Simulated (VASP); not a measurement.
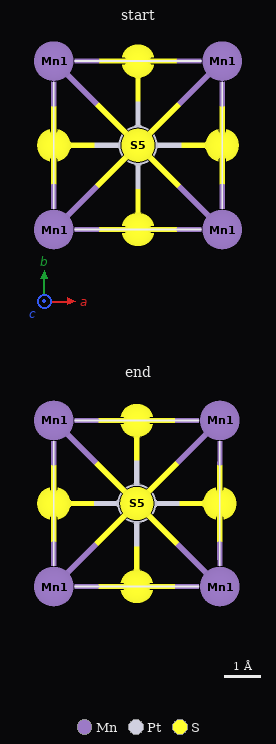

The structure of a crystal of MnPtS₃ (a generated structure, set up in Pm-3m) before (top) and after (bottom) a relaxation, at one scale.

The picture is a ball-and-stick view of the cell of the calculation, seen along the c axis.

The run lets cell and atoms move.

All numbers below come from Kohn-Sham DFT of a periodic cell, PBEsol, VASP PAW PBE potentials, recommended in VASP 6.6.1.

The input:
```
SYSTEM = MnPtS3
  ALGO = Fast
  EDIFF = 1E-6
  EDIFFG = -0.02
  ENCUT = 600
  GGA = PS
  IBRION = 2
  ISIF = 3
  ISMEAR = 0
  ISPIN = 2
  LASPH = .True.
  LCHARG = .False.
  LMAXMIX = 4
  LORBIT = 11
  LREAL = .False.
  LWAVE = .False.
  MAGMOM = 4 0 0 0 0
  NELM = 150
  NSW = 40
  PREC = Accurate
  SIGMA = 0.05
```

Run as
```bash
cat potpaw_PBE.64/Mn_pv/POTCAR potpaw_PBE.64/Pt/POTCAR potpaw_PBE.64/S/POTCAR > POTCAR
mpirun -np 1 vasp_std > vasp.out
```

> What changed between the two?

No atom moves by more than 0.005 Å relative to the cell. Cell: a = b = c 4.717 → 4.649 Å (−1.4 %). Volume −4.2 %. Some distances before and after: Mn–S 3.336 → 3.288 Å, Pt–S 2.359 → 2.325 Å. The space group stays Pm-3m (No. 221). After 2 geometry steps the energy has fallen by 54.1 meV per cell of the calculation. All forces vanish by symmetry, so only the cell relaxes. Pressure: −3.71 GPa at the start and −0.01 GPa at the end.

Run time: the PBEsol cell relaxation behind this (5 atoms in its input) took 3.2 min of wall time on one MPI rank of Intel Xeon 6975P-C (Granite Rapids). The host was shared, so the time is rough.

Checking the settings:

There is a warning in the output of the VASP run above:

```
Your highest band is occupied at some k-points! Unless you are
performing a calculation for an insulator or semiconductor, without
unoccupied bands, you have included TOO FEW BANDS!! Please increase
the parameter NBANDS in file INCAR to ensure that the highest band
is unoccupied at all k-points. It is always recommended to include
a few unoccupied bands to accelerate the convergence of
molecular-dynamics runs (even for insulators or semiconductors),
since the presence of unoccupied bands improves wavefunction
prediction and helps to suppress 'band-crossings'.
```

With 26 bands the highest one wasn't always empty. A run without an empty band can't tell whether further states should be occupied, and if they should, its results are off.

The run was repeated with this line in the INCAR, all else as before:

```
NBANDS = 37
```

The warning no longer appears.

|  | first run | second run |
| --- | --- | --- |
| relaxed length of the first cell vector (Å) | 4.649 | 4.649 |

Here the values hardly move, which could only be known by checking.

Both runs used VASP 6.6.1, the later one in a build with local bug fixes. The second took 7.4 min on one core of an Intel Xeon Platinum 8375C, on a shared host.
